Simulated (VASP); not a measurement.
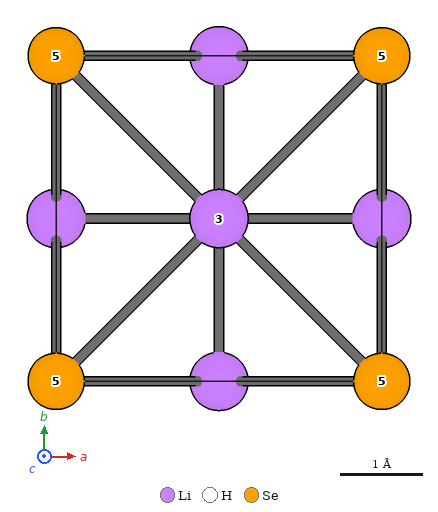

Starting structure of solid Li3HSe (a generated structure, set up in Pm-3m). The picture is a ball-and-stick view of the cell of the calculation, seen along the c axis.

The run lets cell and atoms move.

All numbers below come from Kohn-Sham DFT of a periodic cell, PBE, VASP PAW PBE potentials, soft (VASP 6.6.1).

Input file:
```
SYSTEM = Li3HSe
  PREC = Accurate
  ENCUT = 300
  EDIFF = 1E-6
  ISMEAR = 0
  SIGMA = 0.03
  LREAL = .False.
  LASPH = .True.
  NELM = 80
  ALGO = Normal
  ISIF = 3
  LWAVE = .False.
  LCHARG = .False.
  GGA = PE
  IBRION = 2
  NSW = 90
  EDIFFG = -0.01
```

Command:
```bash
cat potpaw_PBE.64/Li_sv/POTCAR potpaw_PBE.64/H_s/POTCAR potpaw_PBE.64/Se/POTCAR > POTCAR
mpirun -np 1 vasp_std > vasp.out
```

The structure:
```
Li H Se
1.0
     3.97440    0.00000    0.00000
     0.00000    3.97440    0.00000
     0.00000    0.00000    3.97440
Li H Se
3 1 1
Cartesian
  0.0000 1.9872 1.9872
  1.9872 0.0000 1.9872
  1.9872 1.9872 0.0000
  1.9872 1.9872 1.9872
  0.0000 0.0000 0.0000
```

**What does the optimiser find from here?**

No atom moves by more than 0.005 Å relative to the cell. The drawn cell changes as follows: a = b = c 3.974 → 3.776 Å (−5.0 %); the volume changes by −14.2 %. Some distances before and after: Li1–Se5 2.810 → 2.670 Å, Li1–H4 1.987 → 1.888 Å. The space group stays Pm-3m (No. 221). Over 3 geometry steps the energy falls by 40.7 meV per atom. All forces vanish by symmetry, so only the cell relaxes. Pressure: −6.48 GPa at the start and 0.08 GPa at the end. The volume changes by over a tenth within one run on a fixed set of plane waves, so the end point should be relaxed again from the new cell.

Step by step:

```json
{"step": "0", "E − E(0), meV/atom": "0.00", "pressure, GPa": "-6.48", "volume, Å³/atom": "12.556"}
{"step": "1", "E − E(0), meV/atom": "-29.48", "pressure, GPa": "-3.85", "volume, Å³/atom": "11.656"}
{"step": "2", "E − E(0), meV/atom": "-40.48", "pressure, GPa": "-0.56", "volume, Å³/atom": "10.889"}
{"step": "3", "E − E(0), meV/atom": "-40.66", "pressure, GPa": "0.08", "volume, Å³/atom": "10.772"}
```

The end point in the same view:

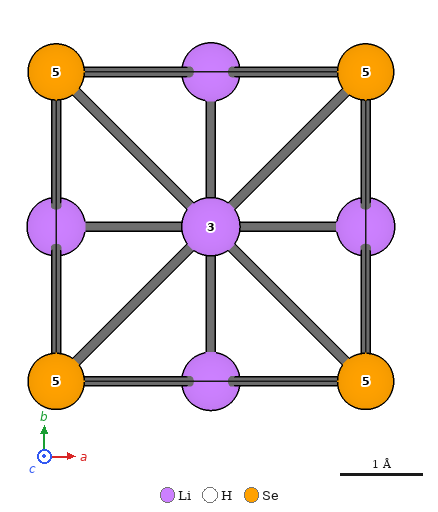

Timing: the PBE cell relaxation behind this (5 atoms in its input) took 9.9 s of wall time on one MPI rank of Intel Xeon Platinum 8488C (Sapphire Rapids). The host was shared with other jobs.

Follow-up:

A setting needs another look in the VASP run above. ENCUT = 300 eV lies below the default cutoff (ENMAX) of the Li_sv potential. An incomplete basis shows most in the stress, where it acts as a false pressure (Pulay stress), and so also in a relaxed cell. The usual choice for stresses is about 1.3 times the largest ENMAX.

So the calculation was run again with this line in the INCAR, and nothing else changed:

```
ENCUT = 650
```

|  | first run | second run |
| --- | --- | --- |
| relaxed volume per atom (Å³) | 10.77 | 12.25 |
| relaxed length of the first cell vector (Å) | 3.776 | 3.942 |
| gap on the k mesh (eV) | 4.34 | 3.43 |

With the change the relaxed volume per atom grows by 1.48 Å³ (14 %) and the gap falls by 0.91 eV. As far as this setting goes, the second run's values are the better ones. The other settings and the input cell are as before, and weren't tested. The table's cell vectors are those of the input file, which needn't be the axes named or drawn above.

Both runs used VASP 6.6.1, the later one in a build with local bug fixes that don't change this comparison. The second took 17 s on one core of an Intel Xeon 6975P-C, on a shared host.
